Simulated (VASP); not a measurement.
# Geometry relaxation, with input and output: Ga$_{2}$PN (part 1 of 4)

- system: Ga$_{2}$PN (P1, 8 atoms in the cell)
- method: Kohn-Sham DFT of a periodic cell, PBE, VASP PAW PBE potentials, recommended, no spin polarisation (VASP 6.6.1)

The structure was built on a prototype by a generator; it need not be a known phase.

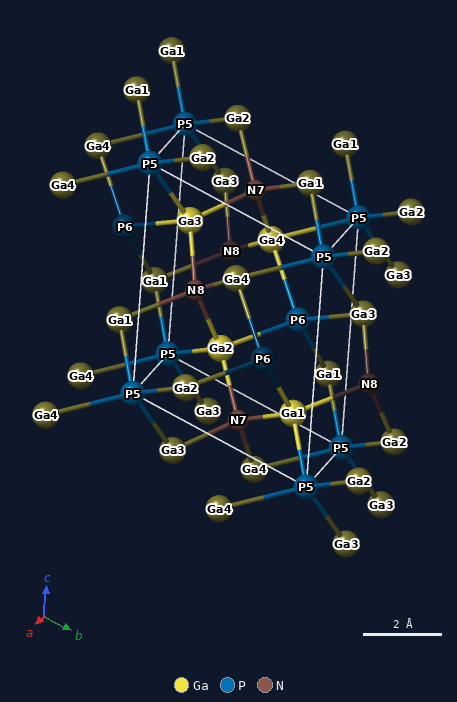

Figure 1. The structure as given in the input (ball-and-stick view of the cell of the calculation, set on other vectors, seen slightly off an axis; neighbours outside the cell are drawn fainter; atoms are numbered from 1 in the order of the input).

## INCAR
```
  ALGO = Fast
  EDIFF = 1E-5
  EDIFFG = -0.03
  ENCUT = 520
  GGA = PE
  IBRION = 2
  ISIF = 3
  ISMEAR = 0
  ISYM = 0
  KPAR = 4
  LASPH = T
  LCHARG = F
  LREAL = Auto
  LWAVE = F
  NELM = 80
  NSW = 110
  PREC = Normal
  SIGMA = 0.05
```

## KPOINTS
```
k-points
0
Gamma
  5 5 5
```

## POSCAR
```
Ga2PN
1.0
   -2.5939185800      2.5553203200      4.9841127600
    2.5766856500     -2.5523162600      4.9737978700
    2.5453246500      2.5037223300     -4.9825815800
Ga P N
4 2 2
Direct
    0.5862780800      0.6315213800      0.4504089300
    0.1905303700      0.1198387900      0.5590480100
    0.8627172300      0.4193049800      0.0400953000
    0.3742375000      0.8070962800      0.9204439100
    0.9887183800      0.0031937800      0.9862990100
    0.7568032400      0.2567229500      0.5097788100
    0.4879076400      0.5044302000      0.9918294000
    0.2330088400      0.7495513400      0.4912328400
```

Launched with:
```bash
cat potpaw_PBE.64/Ga_d/POTCAR potpaw_PBE.64/P/POTCAR potpaw_PBE.64/N/POTCAR > POTCAR
mpirun -np 4 vasp_std > vasp.out
```

## OSZICAR
```
N       E                     dE             d eps       ncg     rms          rms(c)
DAV:   1     0.702038950309E+03    0.70204E+03   -0.33540E+04  5658   0.274E+03
DAV:   2     0.890527363010E+02   -0.61299E+03   -0.59662E+03  5674   0.660E+02
DAV:   3    -0.343960593092E+02   -0.12345E+03   -0.11904E+03  6258   0.201E+02
DAV:   4    -0.454722753349E+02   -0.11076E+02   -0.10975E+02  7197   0.586E+01
DAV:   5    -0.457765769822E+02   -0.30430E+00   -0.30349E+00  7010   0.100E+01    0.127E+01
RMM:   6    -0.412844566917E+02    0.44921E+01   -0.18379E+01  6739   0.165E+01    0.551E+00
RMM:   7    -0.411577946310E+02    0.12666E+00   -0.22109E+00  7241   0.727E+00    0.356E+00
RMM:   8    -0.411605840494E+02   -0.27894E-02   -0.59129E-01  7222   0.292E+00    0.113E+00
RMM:   9    -0.411631581302E+02   -0.25741E-02   -0.15011E-01  8140   0.163E+00    0.497E-01
RMM:  10    -0.411619902446E+02    0.11679E-02   -0.27644E-02  7269   0.708E-01    0.232E-01
RMM:  11    -0.411621973526E+02   -0.20711E-03   -0.82749E-03  7772   0.391E-01    0.121E-01
RMM:  12    -0.411623972273E+02   -0.19987E-03   -0.24281E-03  7225   0.212E-01    0.396E-02
RMM:  13    -0.411624443629E+02   -0.47136E-04   -0.10066E-03  6518   0.110E-01    0.158E-02
RMM:  14    -0.411624763895E+02   -0.32027E-04   -0.32891E-04  5336   0.605E-02    0.790E-03
RMM:  15    -0.411624860894E+02   -0.96999E-05   -0.11845E-04  4762   0.416E-02    0.374E-03
RMM:  16    -0.411624908589E+02   -0.47695E-05   -0.58042E-05  4255   0.261E-02
   1 F= -.41162491E+02 E0= -.41162491E+02  d E =-.411625E+02
       N       E                     dE             d eps       ncg     rms          rms(c)
DAV:   1    -0.415168276936E+02   -0.35434E+00   -0.65721E+01  6137   0.492E+01    0.481E+00
RMM:   2    -0.414374844541E+02    0.79343E-01   -0.37524E+00  6917   0.157E+01    0.224E+00
RMM:   3    -0.414346351663E+02    0.28493E-02   -0.14074E+00  8230   0.730E+00    0.946E-01
RMM:   4    -0.414425554776E+02   -0.79203E-02   -0.18471E-01  7520   0.307E+00    0.699E-01
RMM:   5    -0.414427067383E+02   -0.15126E-03   -0.50009E-02  7181   0.171E+00    0.222E-01
RMM:   6    -0.414436154956E+02   -0.90876E-03   -0.18028E-02  7964   0.905E-01    0.985E-02
RMM:   7    -0.414439401853E+02   -0.32469E-03   -0.40184E-03  8295   0.351E-01    0.290E-02
RMM:   8    -0.414439771817E+02   -0.36996E-04   -0.57130E-04  7200   0.158E-01    0.124E-02
RMM:   9    -0.414439916410E+02   -0.14459E-04   -0.20098E-04  6886   0.819E-02    0.121E-02
RMM:  10    -0.414439959812E+02   -0.43402E-05   -0.58790E-05  4641   0.434E-02
   2 F= -.41443996E+02 E0= -.41443996E+02  d E =-.281505E+00
       N       E                     dE             d eps       ncg     rms          rms(c)
DAV:   1    -0.414460930046E+02   -0.21014E-02   -0.39262E-01  6724   0.412E+00    0.346E-01
RMM:   2    -0.414456008898E+02    0.49211E-03   -0.21496E-02  6910   0.129E+00    0.174E-01
RMM:   3    -0.414454942158E+02    0.10667E-03   -0.83232E-03  7561   0.635E-01    0.456E-02
RMM:   4    -0.414456342706E+02   -0.14005E-03   -0.21100E-03  7669   0.302E-01    0.368E-02
RMM:   5    -0.414456651722E+02   -0.30902E-04   -0.41412E-04  7996   0.129E-01    0.262E-02
RMM:   6    -0.414456675507E+02   -0.23785E-05   -0.79693E-05  6151   0.704E-02
   3 F= -.41445668E+02 E0= -.41445668E+02  d E =-.283177E+00
       N       E                     dE             d eps       ncg     rms          rms(c)
DAV:   1    -0.414752183807E+02   -0.29553E-01   -0.71165E+00  5658   0.155E+01    0.123E+00
RMM:   2    -0.414750483142E+02    0.17007E-03   -0.27068E-01  7060   0.441E+00    0.662E-01
RMM:   3    -0.414727749728E+02    0.22733E-02   -0.10677E-01  8362   0.209E+00    0.203E-01
RMM:   4    -0.414736929063E+02   -0.91793E-03   -0.13871E-02  7510   0.855E-01    0.139E-01
RMM:   5    -0.414739297029E+02   -0.23680E-03   -0.41328E-03  8413   0.404E-01    0.713E-02
RMM:   6    -0.414739740216E+02   -0.44319E-04   -0.66672E-04  7437   0.171E-01    0.186E-02
RMM:   7    -0.414739885924E+02   -0.14571E-04   -0.22469E-04  7244   0.915E-02    0.957E-03
RMM:   8    -0.414739931352E+02   -0.45428E-05   -0.59737E-05  4705   0.458E-02
   4 F= -.41473993E+02 E0= -.41473993E+02  d E =-.283256E-01
       N       E                     dE             d eps       ncg     rms          rms(c)
DAV:   1    -0.414749940923E+02   -0.10055E-02   -0.22970E-01  6582   0.281E+00    0.220E-01
RMM:   2    -0.414749147636E+02    0.79329E-04   -0.81198E-03  6913   0.786E-01    0.117E-01
RMM:   3    -0.414748508483E+02    0.63915E-04   -0.35220E-03  8215   0.388E-01    0.341E-02
RMM:   4    -0.414748862987E+02   -0.35450E-04   -0.52038E-04  7421   0.167E-01    0.241E-02
RMM:   5    -0.414748970833E+02   -0.10785E-04   -0.15692E-04  6692   0.777E-02    0.141E-02
RMM:   6    -0.414748977448E+02   -0.66152E-06   -0.22447E-05  3547   0.405E-02
   5 F= -.41474898E+02 E0= -.41474898E+02  d E =-.292302E-01
       N       E                     dE             d eps       ncg     rms          rms(c)
DAV:   1    -0.414986338985E+02   -0.23737E-01   -0.19000E+00  6419   0.116E+01    0.108E+00
RMM:   2    -0.414850656480E+02    0.13568E-01   -0.15480E-01  6915   0.358E+00    0.532E-01
RMM:   3    -0.414817486564E+02    0.33170E-02   -0.52135E-02  6977   0.174E+00    0.119E-01
RMM:   4    -0.414825172302E+02   -0.76857E-03   -0.14956E-02  8147   0.763E-01    0.751E-02
RMM:   5    -0.414826518296E+02   -0.13460E-03   -0.20235E-03  8305   0.273E-01    0.471E-02
RMM:   6    -0.414826377678E+02    0.14062E-04   -0.39313E-04  6759   0.160E-01    0.144E-02
RMM:   7    -0.414826410940E+02   -0.33261E-05   -0.11544E-04  6302   0.709E-02    0.524E-03
RMM:   8    -0.414826432657E+02   -0.21717E-05   -0.28015E-05  3679   0.413E-02
   6 F= -.41482643E+02 E0= -.41482643E+02  d E =-.774552E-02
       N       E                     dE             d eps       ncg     rms          rms(c)
DAV:   1    -0.414828573471E+02   -0.21625E-03   -0.95582E-03  6884   0.821E-01    0.762E-02
RMM:   2    -0.414827949649E+02    0.62382E-04   -0.83806E-04  6912   0.264E-01    0.373E-02
RMM:   3    -0.414827818771E+02    0.13088E-04   -0.29566E-04  6644   0.129E-01    0.877E-03
RMM:   4    -0.414827843884E+02   -0.25113E-05   -0.77692E-05  4745   0.604E-02
   7 F= -.41482784E+02 E0= -.41482784E+02  d E =-.788664E-02
       N       E                     dE             d eps       ncg     rms          rms(c)
DAV:   1    -0.414832167225E+02   -0.43485E-03   -0.37645E-02  6379   0.161E+00    0.152E-01
RMM:   2    -0.414829510536E+02    0.26567E-03   -0.31166E-03  6914   0.508E-01    0.750E-02
RMM:   3    -0.414828887217E+02    0.62332E-04   -0.10967E-03  6981   0.249E-01    0.175E-02
RMM:   4    -0.414829024888E+02   -0.13767E-04   -0.30583E-04  7778   0.111E-01    0.116E-02
RMM:   5    -0.414829044047E+02   -0.19160E-05   -0.39086E-05  3867   0.428E-02
   8 F= -.41482904E+02 E0= -.41482904E+02  d E =-.800666E-02
       N       E                     dE             d eps       ncg     rms          rms(c)
DAV:   1    -0.414829756500E+02   -0.73161E-04   -0.13656E-02  6342   0.953E-01    0.909E-02
RMM:   2    -0.414828772411E+02    0.98409E-04   -0.10494E-03  6908   0.292E-01    0.449E-02
RMM:   3    -0.414828518981E+02    0.25343E-04   -0.35055E-04  6831   0.141E-01    0.104E-02
RMM:   4    -0.414828557596E+02   -0.38615E-05   -0.89585E-05  4938   0.640E-02
   9 F= -.41482856E+02 E0= -.41482856E+02  d E =-.795801E-02
       N       E                     dE             d eps       ncg     rms          rms(c)
DAV:   1    -0.414829451905E+02   -0.93292E-04   -0.51227E-03  6272   0.594E-01    0.570E-02
RMM:   2    -0.414829053989E+02    0.39792E-04   -0.41573E-04  6903   0.184E-01    0.280E-02
RMM:   3    -0.414828954688E+02    0.99301E-05   -0.13548E-04  5826   0.850E-02    0.626E-03
RMM:   4    -0.414828954215E+02    0.47292E-07   -0.29923E-05  3530   0.432E-02
  10 F= -.41482895E+02 E0= -.41482895E+02  d E =-.799768E-02
       N       E                     dE             d eps       ncg     rms          rms(c)
DAV:   1    -0.414876563339E+02   -0.47609E-02   -0.76290E-01  6224   0.666E+00    0.543E-01
RMM:   2    -0.414850309224E+02    0.26254E-02   -0.47627E-02  6921   0.195E+00    0.259E-01
RMM:   3    -0.414848681978E+02    0.16272E-03   -0.17331E-02  7069   0.956E-01    0.608E-02
RMM:   4    -0.414851857591E+02   -0.31756E-03   -0.48314E-03  8113   0.436E-01    0.504E-02
RMM:   5    -0.414852348316E+02   -0.49073E-04   -0.68861E-04  7855   0.156E-01    0.357E-02
RMM:   6    -0.414852290862E+02    0.57454E-05   -0.13834E-04  6105   0.970E-02    0.997E-03
RMM:   7    -0.414852284160E+02    0.67021E-06   -0.30143E-05  3576   0.438E-02
  11 F= -.41485228E+02 E0= -.41485228E+02  d E =-.233299E-02
       N       E                     dE             d eps       ncg     rms          rms(c)
DAV:   1    -0.414855565937E+02   -0.32751E-03   -0.65805E-02  6756   0.197E+00    0.157E-01
RMM:   2    -0.414853380128E+02    0.21858E-03   -0.41173E-03  6918   0.577E-01    0.751E-02
RMM:   3    -0.414853287462E+02    0.92666E-05   -0.15314E-03  6985   0.290E-01    0.173E-02
RMM:   4    -0.414853592241E+02   -0.30478E-04   -0.45353E-04  7898   0.133E-01    0.143E-02
RMM:   5    -0.414853636036E+02   -0.43795E-05   -0.56513E-05  4276   0.484E-02
  12 F= -.41485364E+02 E0= -.41485364E+02  d E =-.246818E-02
       N       E                     dE             d eps       ncg     rms          rms(c)
DAV:   1    -0.414853813729E+02   -0.22149E-04   -0.14198E-02  6494   0.913E-01    0.722E-02
RMM:   2    -0.414853343650E+02    0.47008E-04   -0.85246E-04  6911   0.259E-01    0.344E-02
RMM:   3    -0.414853290857E+02    0.52794E-05   -0.29416E-04  6219   0.129E-01    0.782E-03
RMM:   4    -0.414853330640E+02   -0.39784E-05   -0.83410E-05  4722   0.627E-02
  13 F= -.41485333E+02 E0= -.41485333E+02  d E =-.243764E-02
       N       E                     dE             d eps       ncg     rms          rms(c)
DAV:   1    -0.414853743762E+02   -0.45291E-04   -0.46784E-03  6372   0.528E-01    0.439E-02
RMM:   2    -0.414853573990E+02    0.16977E-04   -0.32587E-04  6890   0.165E-01    0.208E-02
RMM:   3    -0.414853569954E+02    0.40356E-06   -0.11521E-04  4949   0.826E-02    0.396E-03
RMM:   4    -0.414853587647E+02   -0.17692E-05   -0.26972E-05  3459   0.426E-02
  14 F= -.41485359E+02 E0= -.41485359E+02  d E =-.246334E-02
       N       E                     dE             d eps       ncg     rms          rms(c)
DAV:   1    -0.414860996342E+02   -0.74264E-03   -0.44442E-01  5845   0.456E+00    0.308E-01
RMM:   2    -0.414859053715E+02    0.19426E-03   -0.21015E-02  6955   0.134E+00    0.152E-01
RMM:   3    -0.414860517298E+02   -0.14636E-03   -0.80942E-03  7226   0.672E-01    0.350E-02
RMM:   4    -0.414862403013E+02   -0.18857E-03   -0.25758E-03  7921   0.319E-01    0.352E-02
RMM:   5    -0.414862741693E+02   -0.33868E-04   -0.42124E-04  7530   0.122E-01    0.277E-02
RMM:   6    -0.414862677916E+02    0.63777E-05   -0.77318E-05  5386   0.754E-02
  15 F= -.41486268E+02 E0= -.41486268E+02  d E =-.909027E-03
```

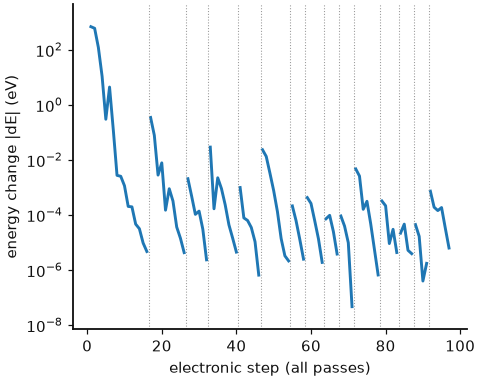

Figure 2. Convergence of the self-consistent field: energy change |dE| against the electronic step. Each stretch between dotted lines is the SCF of one geometry step of a relaxation. The 15 ionic steps take 4 to 16 electronic steps each. The density is held fixed in the first few steps, and dE rises again when its update begins.

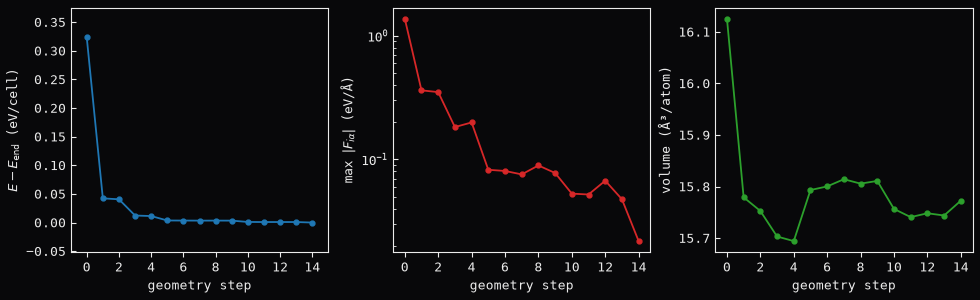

Figure 3. Progress of the relaxation, step by step (steps are counted from 0).

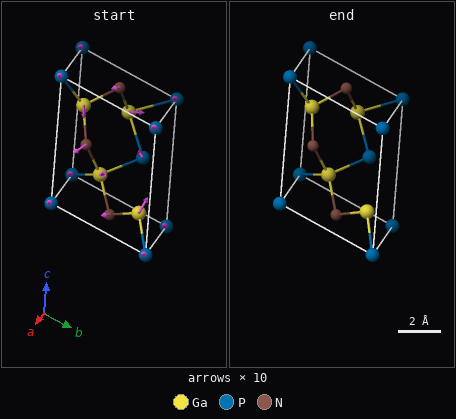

Figure 4. Before (left) and after (right) the relaxation, at one scale (ball-and-stick view of the reduced cell, seen slightly off an axis). The pink arrows give the displacements (without the part carried along by the change of the cell), magnified 10 times. The atom that moves furthest relative to the cell is Ga1 (0.096 Å). Largest moves by element: Ga 0.096 Å, N 0.079 Å, P 0.060 Å. The volume changes by −2.2 %, with a 5.059 → 5.050 Å (−0.2 %), b 5.122 → 5.046 Å (−1.5 %), c 6.118 → 6.106 Å (−0.2 %), α 114.1° → 114.4°, β 114.0° → 114.4°, γ 91.1° → 90.0°. Distances before and after: Ga1–N8 2.206 → 2.019 Å, Ga4–P5 2.483 → 2.351 Å, Ga1–P5 2.249 → 2.348 Å, Ga4–P6 2.437 → 2.352 Å. Among the angles that change: N7–Ga2–N8 128.2° → 122.4°, Ga2–N7–Ga3 106.8° → 112.1°, P6–Ga2–N7 103.2° → 107.9°. The space group (tolerance 0.01 Å) goes from P1 (No. 1) to I-42d (No. 122). Over 14 geometry steps the energy falls by 0.324 eV per cell of the calculation. The largest force component goes from 1.4 to 0.022 eV/Å. (Atoms are counted from 1 in the order of the input.)

## Parts of OUTCAR
```
EDIFF = 1E-5
   EDIFFG = -0.03
   ENCUT = 520
   GGA = PE
   IBRION = 2
   ISIF = 3
   ISMEAR = 0
   ISYM = 0
   LASPH = T
   LREAL = Auto
   NELM = 80
   NSW = 110
   PREC = Normal

 ion  position               nearest neighbor table
   1  0.586  0.632  0.450-   7 2.01   8 2.21   5 2.25   6 2.38
   2  0.191  0.120  0.559-   8 2.00   7 2.01   6 2.42   5 2.42
   3  0.863  0.419  0.040-   8 2.03   7 2.07   5 2.30   6 2.31
   4  0.374  0.807  0.920-   8 1.93   7 2.00   6 2.44   5 2.48
   5  0.989  0.003  0.986-   1 2.25   3 2.30   2 2.42   4 2.48
   6  0.757  0.257  0.510-   3 2.31   1 2.38   2 2.42   4 2.44
   7  0.488  0.504  0.992-   4 2.00   2 2.01   1 2.01   3 2.07
   8  0.233  0.750  0.491-   4 1.93   2 2.00   3 2.03   1 2.21

IMPORTANT INFORMATION: All symmetrisations will be switched off!
NOSYMM: (Re-)initialisation of all symmetry stuff for point group C_1.

----------------------------------------------------------------------------------------

                                     Primitive cell

  volume of cell :     129.0049

  direct lattice vectors                    reciprocal lattice vectors
    -2.593918580  2.555320320  4.984112760     0.002047327  0.197655145  0.100366588
     2.576685650 -2.552316260  4.973797870     0.195426156  0.001846642  0.100760316
     2.545324650  2.503722330 -4.982581580     0.197129599  0.199559273  0.000280946

  length of vectors
     6.172475641  6.155671570  6.129716330     0.221687167  0.219880499  0.280506793

  position of ions in fractional coordinates (direct lattice)
     0.586278080  0.631521380  0.450408930
     0.190530370  0.119838790  0.559048010
     0.862717230  0.419304980  0.040095300
     0.374237500  0.807096280  0.920443910
     0.988718380  0.003193780  0.986299010
     0.756803240  0.256722950  0.509778810
     0.487907640  0.504430200  0.991829400
     0.233008840  0.749551340  0.491232840

  ion indices of the primitive-cell ions
   primitive index   ion index
                 1           1
                 2           2
                 3           3
                 4           4
                 5           5
                 6           6
                 7           7
                 8           8

----------------------------------------------------------------------------------------

 KPOINTS: k-points

Automatic generation of k-mesh.
 Grid dimensions read from file:
 generate k-points for:    5    5    5

 Generating k-lattice:

  Cartesian coordinates                     Fractional coordinates (reciprocal lattice)
     0.000409465  0.039531029  0.020073318     0.200000000  0.000000000  0.000000000
     0.039085231  0.000369328  0.020152063     0.000000000  0.200000000  0.000000000
     0.039425920  0.039911855  0.000056189     0.000000000 -0.000000000  0.200000000

  Length of vectors
     0.044337433  0.043976100  0.056101359

  Shift w.r.t. Gamma in fractional coordinates (k-lattice)
     0.000000000  0.000000000  0.000000000

 Subroutine IBZKPT returns following result:
 ===========================================

 Found     63 irreducible k-points:

 Following reciprocal coordinates:
            Coordinates               Weight
  0.000000  0.000000  0.000000      1.000000
  0.200000 -0.000000  0.000000      2.000000
  0.400000 -0.000000  0.000000      2.000000
 -0.000000  0.200000 -0.000000      2.000000
  0.200000  0.200000 -0.000000      2.000000
  0.400000  0.200000  0.000000      2.000000
 -0.400000  0.200000 -0.000000      2.000000
 -0.200000  0.200000 -0.000000      2.000000
 -0.000000  0.400000 -0.000000      2.000000
  0.200000  0.400000  0.000000      2.000000
  0.400000  0.400000  0.000000      2.000000
 -0.400000  0.400000 -0.000000      2.000000
 -0.200000  0.400000  0.000000      2.000000
 -0.000000  0.000000  0.200000      2.000000
  0.200000  0.000000  0.200000      2.000000
  0.400000 -0.000000  0.200000      2.000000
 -0.400000  0.000000  0.200000      2.000000
 -0.200000  0.000000  0.200000      2.000000
 -0.000000  0.200000  0.200000      2.000000
  0.200000  0.200000  0.200000      2.000000
  0.400000  0.200000  0.200000      2.000000
 -0.400000  0.200000  0.200000      2.000000
 -0.200000  0.200000  0.200000      2.000000
  0.000000  0.400000  0.200000      2.000000
 [... further k-points ...]
```

(Continued in part 2 of 4.)

The PBE cell relaxation behind this (8 atoms in its input) needed 5.2 min (wall time) on 4 MPI ranks of Intel Xeon 6975P-C (Granite Rapids). The host was shared with other jobs.

Refining the calculation:

The output of the VASP run above holds a warning:

```
You have a (more or less) 'small supercell' and for smaller cells
it is recommended to use the reciprocal-space projection scheme!
The real-space optimization is not efficient for small cells and it
is also less accurate ...
Therefore, set LREAL=.FALSE. in the INCAR file.
```

LREAL = Auto evaluates the projectors on a real-space grid. That approximation is meant to save time in large cells, and LREAL = .FALSE. avoids its error.

The run was repeated with this line in the INCAR, and nothing else changed:

```
LREAL = .FALSE.
```

The warning no longer appears.

|  | first run | second run |
| --- | --- | --- |
| energy per atom, σ → 0 (eV) | -5.1858 | -5.1860 |

Here the values hardly move, which could only be known by checking.

Both runs used VASP 6.6.1, the later one in a build with local bug fixes. The second took 20 min on one core of an Intel Xeon 6975P-C, on a shared host.
